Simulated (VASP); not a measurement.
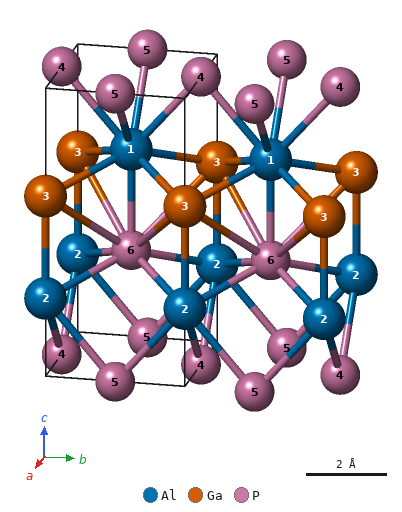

This is the input geometry for a relaxation of crystalline Al2GaP3 (a generated structure, set up in P4mm). The picture is a ball-and-stick view of the cell of the calculation, repeated 1 × 2 × 1 with one cell outlined, seen from a free direction.

The run lets cell and atoms move.

The calculation used Kohn-Sham DFT of a periodic cell, PBE, VASP PAW PBE potentials, recommended (VASP 6.6.1).

The input:
```
PREC     = Normal         # precision mode
ENCUT    = 520            # plane-wave cutoff, eV
EDIFF    = 1E-4           # SCF threshold, eV
ISMEAR   = 0              # smearing method
SIGMA    = 0.15           # smearing width, eV
LREAL    = F              # projectors in reciprocal space
LASPH    = T              # aspherical terms in the spheres
NELM     = 60             # most SCF steps
ALGO     = Fast           # electronic algorithm
ISIF     = 3              # what is computed and relaxed
LWAVE    = F              # write WAVECAR
LCHARG   = F              # write CHGCAR
GGA      = PE             # functional
IBRION   = 2              # ionic algorithm
NSW      = 24             # ionic steps
EDIFFG   = -0.08          # ionic threshold
```

Run as
```bash
cat potpaw_PBE.64/Al/POTCAR potpaw_PBE.64/Ga_d/POTCAR potpaw_PBE.64/P/POTCAR > POTCAR
mpirun -np 1 vasp_std > vasp.out
```

The structure:
```xyz
6
Lattice="3.5835 0.0000 0.0000 0.0000 3.5835 0.0000 0.0000 0.0000 7.6077" Properties=species:S:1:pos:R:3 pbc="T T T"
Al    1.7917    1.7917    5.5430
Al    0.0000    0.0000    2.0559
Ga    0.0000    0.0000    4.7559
P     1.7917    0.0000    7.5967
P     0.0000    1.7917    7.5967
P     1.7917    1.7917    2.8825
```

> Where does the relaxation end?

The energy falls by 0.182 eV per cell of the calculation in 11 geometry steps. The largest force component goes from 0.79 to 0.071 eV/Å. Pressure: 0.16 GPa at the start and −0.06 GPa at the end. The largest move relative to the cell is that of Ga3, 0.26 Å along −c. Largest moves by element: Ga 0.26 Å, P 0.20 Å, Al 0.11 Å. The volume changes by −0.2 %, with a = b 3.583 → 3.560 Å (−0.7 %), c 7.608 → 7.697 Å (+1.2 %). Some distances before and after: Ga3–P6 3.151 → 2.896 Å, Al2–Ga3 2.700 → 2.560 Å, Al1–Ga3 2.653 → 2.775 Å, Al2–P6 2.665 → 2.758 Å. Bond angles that change, for instance: Al1–Ga3–Al1 145.5° → 130.2°, Al2–P6–Al2 143.9° → 131.7°, Al1–Ga3–Al2 107.3° → 114.9°. The space group stays P4mm (No. 99).

Step by step:

```
step  E − E(0), meV/atom  largest force component, eV/Å  pressure, GPa  volume, Å³/atom
   0                0.00                         0.7884           0.16           16.282
   1               -6.33                         0.5884          -0.15           16.321
   2              -15.79                         0.7421          -1.09           16.438
   3              -19.54                         0.7341          -0.69           16.345
   4              -23.61                         0.7163          -0.26           16.208
   5              -25.40                         0.6809           1.33           15.935
   6              -25.84                         0.6814           1.24           16.019
   7              -29.58                         0.2293           0.02           16.180
   8              -29.73                         0.1513           0.12           16.209
   9              -29.59                         0.0309          -0.27           16.267
  10              -29.75                         0.1095           0.09           16.223
  11              -30.26                         0.0709          -0.06           16.255
```

After the run, drawn alike:

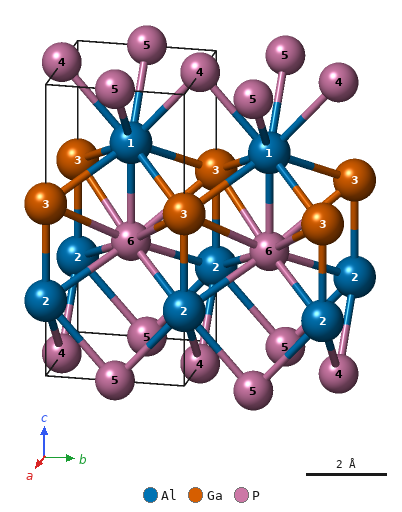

Cost: the PBE cell relaxation behind this (6 atoms in its input) needed 83 s on one MPI rank of Intel Xeon Platinum 8259CL (Skylake/Cascade Lake). The host was shared with other jobs.

Refining the calculation:

The output of the VASP run above holds a warning:

```
Your highest band is occupied at some k-points! Unless you are
performing a calculation for an insulator or semiconductor, without
unoccupied bands, you have included TOO FEW BANDS!! Please increase
the parameter NBANDS in file INCAR to ensure that the highest band
is unoccupied at all k-points. It is always recommended to include
a few unoccupied bands to accelerate the convergence of
molecular-dynamics runs (even for insulators or semiconductors),
since the presence of unoccupied bands improves wavefunction
prediction and helps to suppress 'band-crossings'.
```

With 21 bands the highest one wasn't always empty. A run without an empty band can't tell whether further states should be occupied, and if they should, its results are off.

The run was repeated with this line in the INCAR, and nothing else changed:

```
NBANDS = 30
```

The warning no longer appears.

|  | first run | second run |
| --- | --- | --- |
| relaxed volume per atom (Å³) | 16.25 | 16.25 |
| relaxed length of the first cell vector (Å) | 3.560 | 3.567 |
| relaxed length of the third cell vector (Å) | 7.697 | 7.660 |

Here the values hardly move, which could only be known by checking. The table's cell vectors are those of the input file, which needn't be the axes named or drawn above.

Both runs used VASP 6.6.1, the later one in a build with local bug fixes. The second took 67 s on one core of an Intel Xeon Platinum 8375C, on a shared host.
